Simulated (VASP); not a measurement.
NaTe$_{4}$: geometry relaxation (part 4 of 4)

Continued. System: NaTe$_{4}$ (P4/mmm, 5 atoms in the cell). Method: Kohn-Sham DFT of a periodic cell, PBE with D3(BJ), VASP PAW PBE potentials, recommended, no spin polarisation (VASP 6.6.1); cutoff 600 eV, 4×4×6 k-mesh, Gaussian smearing of 0.1 eV. The structure was built on a prototype by a generator; it need not be a known phase. It belongs to a series of runs on one base structure; here: Na between sheets of the Te type, stage 1 (P4/mmm, No. 123).

Geometry of the input (Å; fractional positions):
```
6.2717  0.0000  0.0000
0.0000  6.2717  0.0000
0.0000  0.0000  3.4457
Na 0.0000  0.0000  0.5000
Te 0.2500  0.7500  0.0000
Te 0.2500  0.2500  0.0000
Te 0.7500  0.7500  0.0000
Te 0.7500  0.2500  0.0000
```

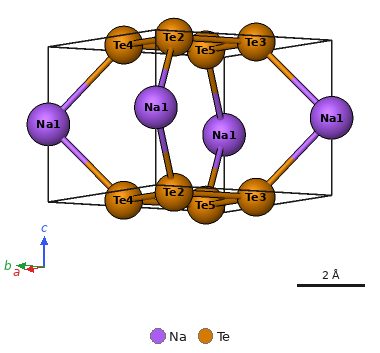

Figure 1. The geometry at step 8, counting from 0 (ball-and-stick view of the cell of the calculation, seen at an oblique angle; atoms are numbered from 1 in the order of the input).

**Parts of OUTCAR, continued**
```
 -----------------------------------------------------------------------------------
    total drift:                               -0.000000      0.000000     -0.000000

  FREE ENERGIE OF THE ION-ELECTRON SYSTEM (eV)
  ---------------------------------------------------
  free  energy   TOTEN  =       -16.7431940367 eV

  energy  without entropy=      -16.7361474145  energy(sigma->0) =      -16.73967073

--------------------------------------- Ionic step       17  -------------------------------------------

 number of electron      31.0000011 magnetization

 Free energy of the ion-electron system (eV)
  ---------------------------------------------------
  ext. energy  EPLUGINS =         0.00000000
  ---------------------------------------------------
  free energy    TOTEN  =       -15.02139345 eV

  energy without entropy =      -15.01412111  energy(sigma->0) =      -15.01775728

 E-fermi :   4.0929     XC(G=0):  -8.3665

 val. band max:        4.0413024427   @ k =   0.2500   0.0000   0.3333
 cond. band min:       4.2030120743   @ k =   0.5000   0.0000   0.0000
 fundamental gap:      0.1617096316
 Fermi energy:         4.0929400739

 k-point     1 :       0.0000    0.0000    0.0000
  band No.  band energies     occupation
      1     -19.6334      2.00000
      2     -19.6100      2.00000
      3     -19.6100      2.00000
      4      -8.7742      2.00000
      5      -6.5500      2.00000
      6      -6.5500      2.00000
      7      -4.1971      2.00000
      8      -1.5483      2.00000
      9      -1.2828      2.00000
     10       0.4303      2.00000
     11       0.4303      2.00000
     12       1.6054      2.00000
     13       3.4804      2.00000
     14       3.4804      2.00000
     15       5.3361      0.00000
     16       6.8310      0.00000
     17       6.8963      0.00000
     18       6.8963      0.00000
     19       6.9906      0.00000

 k-point     2 :       0.2500    0.0000    0.0000
  band No.  band energies     occupation
      1     -19.6333      2.00000
      2     -19.6100      2.00000
      3     -19.6100      2.00000
      4      -8.5629      2.00000
      5      -7.0542      2.00000
      6      -6.3370      2.00000
      7      -4.7516      2.00000
      8      -1.2332      2.00000
      9      -0.3884      2.00000
     10       0.0666      2.00000
     11       1.5045      2.00000
     12       1.8070      2.00000
     13       3.0980      2.00000
     14       3.6853      2.00000
     15       4.9023      0.00000
     16       4.9658      0.00000
     17       6.8208      0.00000
     18       7.0749      0.00000
     19       7.0961      0.00000

 k-point     3 :       0.5000    0.0000    0.0000
  band No.  band energies     occupation
      1     -19.6333      2.00000
      2     -19.6100      2.00000
      3     -19.6100      2.00000
      4      -8.0836      2.00000
      5      -7.7735      2.00000
      6      -5.8678      2.00000
      7      -5.4908      2.00000
      8      -0.7292      2.00000
      9      -0.5961      2.00000
     10       1.7276      2.00000
     11       2.2418      2.00000
     12       2.2996      2.00000
     13       2.4448      2.00000
     14       3.5983      2.00000
     15       4.2030      0.11955
     16       4.2732      0.01079
     17       4.2990      0.00356
     18       7.5210      0.00000
     19       7.7624      0.00000

 k-point     4 :       0.2500    0.2500    0.0000
  band No.  band energies     occupation
      1     -19.6333      2.00000
      2     -19.6100      2.00000
      3     -19.6100      2.00000
      4      -8.3519      2.00000
      5      -6.8564      2.00000
      6      -6.8265      2.00000
      7      -5.2868      2.00000
      8      -0.3069      2.00000
      9      -0.0904      2.00000
     10       0.9737      2.00000
     11       1.2596      2.00000
     12       2.0092      2.00000
     13       3.2986      2.00000
     14       3.3057      2.00000
     15       4.5891      0.00000
     16       4.9695      0.00000
     17       5.2495      0.00000
     18       6.3478      0.00000
     19       6.5184      0.00000

 k-point     5 :       0.5000    0.2500    0.0000
  band No.  band energies     occupation
      1     -19.6333      2.00000
      2     -19.6100      2.00000
      3     -19.6100      2.00000
      4      -7.8760      2.00000
      5      -7.5582      2.00000
      6      -6.3653      2.00000
      7      -6.0210      2.00000
      8       0.2783      2.00000
      9       0.4421      2.00000
     10       1.9182      2.00000
     11       2.4525      2.00000
     12       2.5051      2.00000
     13       2.6456      2.00000
     14       3.2339      2.00000
     15       3.8158      1.99991
     16       3.8351      1.99973
     17       3.9210      1.98496
     18       5.5976      0.00000
     19       5.7984      0.00000

 [... the levels of 18 k-points are left out ...]

 k-point    24 :       0.5000    0.5000    0.5000
  band No.  band energies     occupation
      1     -19.6387      2.00000
      2     -19.6091      2.00000
      3     -19.6091      2.00000
      4      -7.3003      2.00000
      5      -6.9314      2.00000
      6      -6.9314      2.00000
      7      -6.5990      2.00000
      8       1.6544      2.00000
      9       1.6609      2.00000
     10       1.7501      2.00000
     11       1.7501      2.00000
     12       2.2998      2.00000
     13       2.5423      2.00000
     14       2.5423      2.00000
     15       2.7360      2.00000
     16       3.2378      2.00000
     17       3.3431      2.00000
     18       3.3431      2.00000
     19       3.4117      2.00000

------------------------ aborting loop because EDIFF is reached ----------------------------------------

 Edisp (eV)   -1.72255

 E8    (eV) :    -0.7847

  FORCE on cell =-STRESS in cart. coord.  units (eV):
  Direction    XX          YY          ZZ          XY          YZ          ZX
  --------------------------------------------------------------------------------------
  -------------------------------------------------------------------------------------
  Total       0.05023     0.05023     0.12491     0.00000     0.00000     0.00000
  in kB       0.46851     0.46851     1.16494     0.00000     0.00000     0.00000
  external pressure =        0.70 kB  Pullay stress =        0.00 kB

 VOLUME and BASIS-vectors are now :
 -----------------------------------------------------------------------------
  energy-cutoff  :      600.00
  volume of cell :      171.79
      direct lattice vectors                 reciprocal lattice vectors
     6.159828171 -0.000000000  0.000000000     0.162342191  0.000000000  0.000000000
     0.000000000  6.159828171  0.000000000    -0.000000000  0.162342191  0.000000000
     0.000000000 -0.000000000  4.527514034    -0.000000000 -0.000000000  0.220871762

 POSITION                                       TOTAL-FORCE (eV/Angst)
 -----------------------------------------------------------------------------------
      0.00000      0.00000      2.26376        -0.000000     -0.000000      0.000000
      1.59094      4.56889      0.00000        -0.006157      0.006157     -0.000000
      1.59094      1.59094      0.00000        -0.006157     -0.006157     -0.000000
      4.56889      4.56889      0.00000         0.006157      0.006157      0.000000
      4.56889      1.59094      0.00000         0.006157     -0.006157      0.000000
 -----------------------------------------------------------------------------------
    total drift:                               -0.000000      0.000000     -0.000000

  FREE ENERGIE OF THE ION-ELECTRON SYSTEM (eV)
  ---------------------------------------------------
  free  energy   TOTEN  =       -16.7439464678 eV

  energy  without entropy=      -16.7366741288  energy(sigma->0) =      -16.74031030

 reached required accuracy - stopping structural energy minimisation
```

**CONTCAR**
```
NaTe4
   1.00000000000000
     6.1598281710918359   -0.0000000000000000    0.0000000000000000
     0.0000000000000000    6.1598281710918359    0.0000000000000000
     0.0000000000000000   -0.0000000000000000    4.5275140335487647
  Na              Te
     1     4
Direct
     0.0000000000000000    0.0000000000000000    0.5000000000000000
     0.2582759588432829    0.7417240411567172    0.0000000000000000
     0.2582759588432829    0.2582759588432829    0.0000000000000000
     0.7417240411567172    0.7417240411567172    0.0000000000000000
     0.7417240411567172    0.2582759588432829    0.0000000000000000

  0.00000000E+00  0.00000000E+00  0.00000000E+00
  0.00000000E+00  0.00000000E+00  0.00000000E+00
  0.00000000E+00  0.00000000E+00  0.00000000E+00
  0.00000000E+00  0.00000000E+00  0.00000000E+00
  0.00000000E+00  0.00000000E+00  0.00000000E+00
```

**Trajectory as extended XYZ (Å, eV, eV/Å), 17 frames, from step=0 to step=16**
```
5
Lattice="6.2717 0.0000 0.0000 0.0000 6.2717 0.0000 0.0000 0.0000 3.4457" Properties=species:S:1:pos:R:3:forces:R:3 step=0 energy=-15.47062
Na    0.0000    0.0000    1.7228    0.0000   0.0000   0.0000
Te    1.5679    4.7038    0.0000    1.0509  -1.0509   0.0000
Te    1.5679    1.5679    0.0000    1.0509   1.0509   0.0000
Te    4.7038    4.7038    0.0000   -1.0509  -1.0509   0.0000
Te    4.7038    1.5679    0.0000   -1.0509   1.0509   0.0000
5
Lattice="6.5717 0.0000 0.0000 0.0000 6.5717 0.0000 0.0000 -0.0000 3.7249" Properties=species:S:1:pos:R:3:forces:R:3 step=1 energy=-16.09951
Na    0.0000    0.0000    1.8624    0.0000   0.0000   0.0000
Te    1.6960    4.8756    3.7249    0.3295  -0.3295   0.0000
Te    1.6960    1.6960    0.0000    0.3295   0.3295   0.0000
Te    4.8756    4.8756    0.0000   -0.3295  -0.3295   0.0000
Te    4.8756    1.6960    0.0000   -0.3295   0.3295   0.0000
5
Lattice="6.5444 0.0000 0.0000 0.0000 6.5444 0.0000 0.0000 -0.0000 3.6995" Properties=species:S:1:pos:R:3:forces:R:3 step=2 energy=-16.10354
Na    0.0000    0.0000    1.8497    0.0000   0.0000   0.0000
Te    1.6844    4.8600    0.0000    0.3650  -0.3650   0.0000
Te    1.6844    1.6844    0.0000    0.3650   0.3650   0.0000
Te    4.8600    4.8600    3.6995   -0.3650  -0.3650   0.0000
Te    4.8600    1.6844    0.0000   -0.3650   0.3650   0.0000
5
Lattice="6.3947 -0.0000 0.0000 0.0000 6.3947 0.0000 0.0000 -0.0000 3.8398" Properties=species:S:1:pos:R:3:forces:R:3 step=3 energy=-16.38715
Na    0.0000    0.0000    1.9199    0.0000   0.0000   0.0000
Te    1.6727    4.7221    0.0000    0.0627  -0.0627   0.0000
Te    1.6727    1.6727    3.8398    0.0627   0.0627   0.0000
Te    4.7221    4.7221    0.0000   -0.0627  -0.0627   0.0000
Te    4.7221    1.6727    3.8398   -0.0627   0.0627   0.0000
5
Lattice="6.1901 -0.0000 0.0000 0.0000 6.1901 0.0000 0.0000 -0.0000 4.0318" Properties=species:S:1:pos:R:3:forces:R:3 step=4 energy=-16.51860
Na    0.0000    0.0000    2.0159    0.0000   0.0000   0.0000
Te    1.6554    4.5346    4.0318   -0.3944   0.3944   0.0000
Te    1.6554    1.6554    0.0000   -0.3944  -0.3944   0.0000
Te    4.5346    4.5346    0.0000    0.3944   0.3944   0.0000
Te    4.5346    1.6554    0.0000    0.3944  -0.3944   0.0000
5
Lattice="6.2292 -0.0000 0.0000 0.0000 6.2292 0.0000 0.0000 -0.0000 3.9951" Properties=species:S:1:pos:R:3:forces:R:3 step=5 energy=-16.52666
Na    0.0000    0.0000    1.9975    0.0000   0.0000   0.0000
Te    1.6587    4.5705    0.0000   -0.2995   0.2995   0.0000
Te    1.6587    1.6587    0.0000   -0.2995  -0.2995   0.0000
Te    4.5705    4.5705    0.0000    0.2995   0.2995   0.0000
Te    4.5705    1.6587    3.9951    0.2995  -0.2995   0.0000
5
Lattice="6.2016 0.0000 0.0000 0.0000 6.2016 0.0000 0.0000 -0.0000 4.2320" Properties=species:S:1:pos:R:3:forces:R:3 step=6 energy=-16.64069
Na    0.0000    0.0000    2.1160    0.0000   0.0000   0.0000
Te    1.6515    4.5501    4.2320   -0.3477   0.3477   0.0000
Te    1.6515    1.6515    4.2320   -0.3477  -0.3477   0.0000
Te    4.5501    4.5501    0.0000    0.3477   0.3477   0.0000
Te    4.5501    1.6515    0.0000    0.3477  -0.3477   0.0000
5
Lattice="6.1851 0.0000 0.0000 0.0000 6.1851 0.0000 0.0000 0.0000 4.3737" Properties=species:S:1:pos:R:3:forces:R:3 step=7 energy=-16.66194
Na    0.0000    0.0000    2.1869    0.0000   0.0000   0.0000
Te    1.6472    4.5379    0.0000   -0.3817   0.3817   0.0000
Te    1.6472    1.6472    0.0000   -0.3817  -0.3817   0.0000
Te    4.5379    4.5379    0.0000    0.3817   0.3817   0.0000
Te    4.5379    1.6472    0.0000    0.3817  -0.3817   0.0000
5
Lattice="6.1521 0.0000 0.0000 0.0000 6.1521 0.0000 0.0000 0.0000 4.6571" Properties=species:S:1:pos:R:3:forces:R:3 step=8 energy=-16.64015
Na    0.0000    0.0000    2.3286    0.0000   0.0000   0.0000
Te    1.6386    4.5135    4.6571   -0.4714   0.4714   0.0000
Te    1.6386    1.6386    4.6571   -0.4714  -0.4714   0.0000
Te    4.5135    4.5135    0.0000    0.4714   0.4714   0.0000
Te    4.5135    1.6386    0.0000    0.4714  -0.4714   0.0000
5
Lattice="6.1766 0.0000 0.0000 0.0000 6.1766 0.0000 0.0000 0.0000 4.4471" Properties=species:S:1:pos:R:3:forces:R:3 step=9 energy=-16.66462
Na    0.0000    0.0000    2.2235    0.0000   0.0000   0.0000
Te    1.6450    4.5316    0.0000   -0.4006   0.4006   0.0000
Te    1.6450    1.6450    0.0000   -0.4006  -0.4006   0.0000
Te    4.5316    4.5316    0.0000    0.4006   0.4006   0.0000
Te    4.5316    1.6450    0.0000    0.4006  -0.4006   0.0000
5
Lattice="6.2446 -0.0000 0.0000 0.0000 6.2446 0.0000 0.0000 -0.0000 4.4805" Properties=species:S:1:pos:R:3:forces:R:3 step=10 energy=-16.70999
Na    0.0000    0.0000    2.2403    0.0000   0.0000   0.0000
Te    1.6354    4.6092    4.4805   -0.1158   0.1158   0.0000
Te    1.6354    1.6354    4.4805   -0.1158  -0.1158   0.0000
Te    4.6092    4.6092    0.0000    0.1158   0.1158   0.0000
Te    4.6092    1.6354    0.0000    0.1158  -0.1158   0.0000
5
Lattice="6.2377 -0.0000 0.0000 0.0000 6.2377 0.0000 0.0000 -0.0000 4.4771" Properties=species:S:1:pos:R:3:forces:R:3 step=11 energy=-16.71051
Na    0.0000    0.0000    2.2386    0.0000   0.0000   0.0000
Te    1.6364    4.6013    0.0000   -0.1409   0.1409   0.0000
Te    1.6364    1.6364    0.0000   -0.1409  -0.1409   0.0000
Te    4.6013    4.6013    0.0000    0.1409   0.1409   0.0000
Te    4.6013    1.6364    0.0000    0.1409  -0.1409   0.0000
5
Lattice="6.1631 -0.0000 0.0000 0.0000 6.1631 0.0000 0.0000 -0.0000 4.4896" Properties=species:S:1:pos:R:3:forces:R:3 step=12 energy=-16.74201
Na    0.0000    0.0000    2.2448    0.0000   0.0000   0.0000
Te    1.5923    4.5709    4.4896    0.0065  -0.0065   0.0000
Te    1.5923    1.5923    0.0000    0.0065   0.0065   0.0000
Te    4.5709    4.5709    0.0000   -0.0065  -0.0065   0.0000
Te    4.5709    1.5923    0.0000   -0.0065   0.0065   0.0000
5
Lattice="6.1636 -0.0000 0.0000 0.0000 6.1636 0.0000 0.0000 -0.0000 4.4895" Properties=species:S:1:pos:R:3:forces:R:3 step=13 energy=-16.74202
Na    0.0000    0.0000    2.2448    0.0000   0.0000   0.0000
Te    1.5925    4.5711    0.0000    0.0050  -0.0050   0.0000
Te    1.5925    1.5925    0.0000    0.0050   0.0050   0.0000
Te    4.5711    4.5711    0.0000   -0.0050  -0.0050   0.0000
Te    4.5711    1.5925    0.0000   -0.0050   0.0050   0.0000
5
Lattice="6.1651 -0.0000 0.0000 0.0000 6.1651 0.0000 0.0000 -0.0000 4.4893" Properties=species:S:1:pos:R:3:forces:R:3 step=14 energy=-16.74201
Na    0.0000    0.0000    2.2446    0.0000   0.0000   0.0000
Te    1.5934    4.5717    4.4893    0.0014  -0.0014   0.0000
Te    1.5934    1.5934    0.0000    0.0014   0.0014   0.0000
Te    4.5717    4.5717    0.0000   -0.0014  -0.0014   0.0000
Te    4.5717    1.5934    0.0000   -0.0014   0.0014   0.0000
5
Lattice="6.1624 -0.0000 0.0000 0.0000 6.1624 0.0000 0.0000 -0.0000 4.5086" Properties=species:S:1:pos:R:3:forces:R:3 step=15 energy=-16.74319
Na    0.0000    0.0000    2.2543    0.0000   0.0000   0.0000
Te    1.5922    4.5703    0.0000   -0.0027   0.0027   0.0000
Te    1.5922    1.5922    0.0000   -0.0027  -0.0027   0.0000
Te    4.5703    4.5703    0.0000    0.0027   0.0027   0.0000
Te    4.5703    1.5922    0.0000    0.0027  -0.0027   0.0000
5
Lattice="6.1598 -0.0000 0.0000 0.0000 6.1598 0.0000 0.0000 -0.0000 4.5275" Properties=species:S:1:pos:R:3:forces:R:3 step=16 energy=-16.74395
Na    0.0000    0.0000    2.2638    0.0000   0.0000   0.0000
Te    1.5909    4.5689    0.0000   -0.0062   0.0062   0.0000
Te    1.5909    1.5909    0.0000   -0.0062  -0.0062   0.0000
Te    4.5689    4.5689    0.0000    0.0062   0.0062   0.0000
Te    4.5689    1.5909    0.0000    0.0062  -0.0062   0.0000
```

**Results in brief**

- outcome: converged
- space group (tolerance 0.01 Å): P4/mmm (123)
- electrons treated: 31
- free energy: −16.7439 eV
- dispersion energy: −1.7226 eV
- Fermi energy: 4.093 eV
- gap on the k-point mesh: none (metallic)
- pressure: 0.07 GPa
- final volume: 171.79 Å³
- largest force (length of the vector) at the end: 0.009 eV/Å
- final cell: a = 6.160 Å, b = 6.160 Å, c = 4.528 Å, α = 90.00°, β = 90.00°, γ = 90.00°
- hardware: 1 thread of Intel Xeon (Emerald Rapids), 450 GiB of memory available, shared host
- wall time: 8.2 min
- peak memory: 0.33 GiB

The volume changed by more than 5 % on the plane waves of the start, so the result carries a basis error; a second relaxation from the end is advised.

Launch command:

```sh
cat potpaw_PBE.64/Na_pv/POTCAR potpaw_PBE.64/Te/POTCAR > POTCAR
mpirun -np 1 vasp_std > vasp.out
```

Checking the settings:

The output of the VASP run above holds a warning:

```
Your highest band is occupied at some k-points! Unless you are
performing a calculation for an insulator or semiconductor, without
unoccupied bands, you have included TOO FEW BANDS!! Please increase
the parameter NBANDS in file INCAR to ensure that the highest band
is unoccupied at all k-points. It is always recommended to include
a few unoccupied bands to accelerate the convergence of
molecular-dynamics runs (even for insulators or semiconductors),
since the presence of unoccupied bands improves wavefunction
prediction and helps to suppress 'band-crossings'.
```

With 19 bands the highest one wasn't always empty. A run without an empty band can't tell whether further states should be occupied, and if they should, its results are off.

The run was repeated with this line in the INCAR, and nothing else changed:

```
NBANDS = 27
```

The warning no longer appears.

|  | first run | second run |
| --- | --- | --- |
| energy per atom, σ → 0 (eV) | -3.3481 | -3.3481 |
| relaxed volume per atom (Å³) | 34.36 | 34.59 |
| relaxed length of the first cell vector (Å) | 6.160 | 6.161 |
| relaxed length of the third cell vector (Å) | 4.528 | 4.557 |

The relaxed cell differs a little between the runs, which may also reflect where each relaxation stopped.

Both runs used VASP 6.6.1, the later one in a build with local bug fixes that don't change this comparison. The second took 10 min on one core of an Intel Xeon 6975P-C, on a shared host.
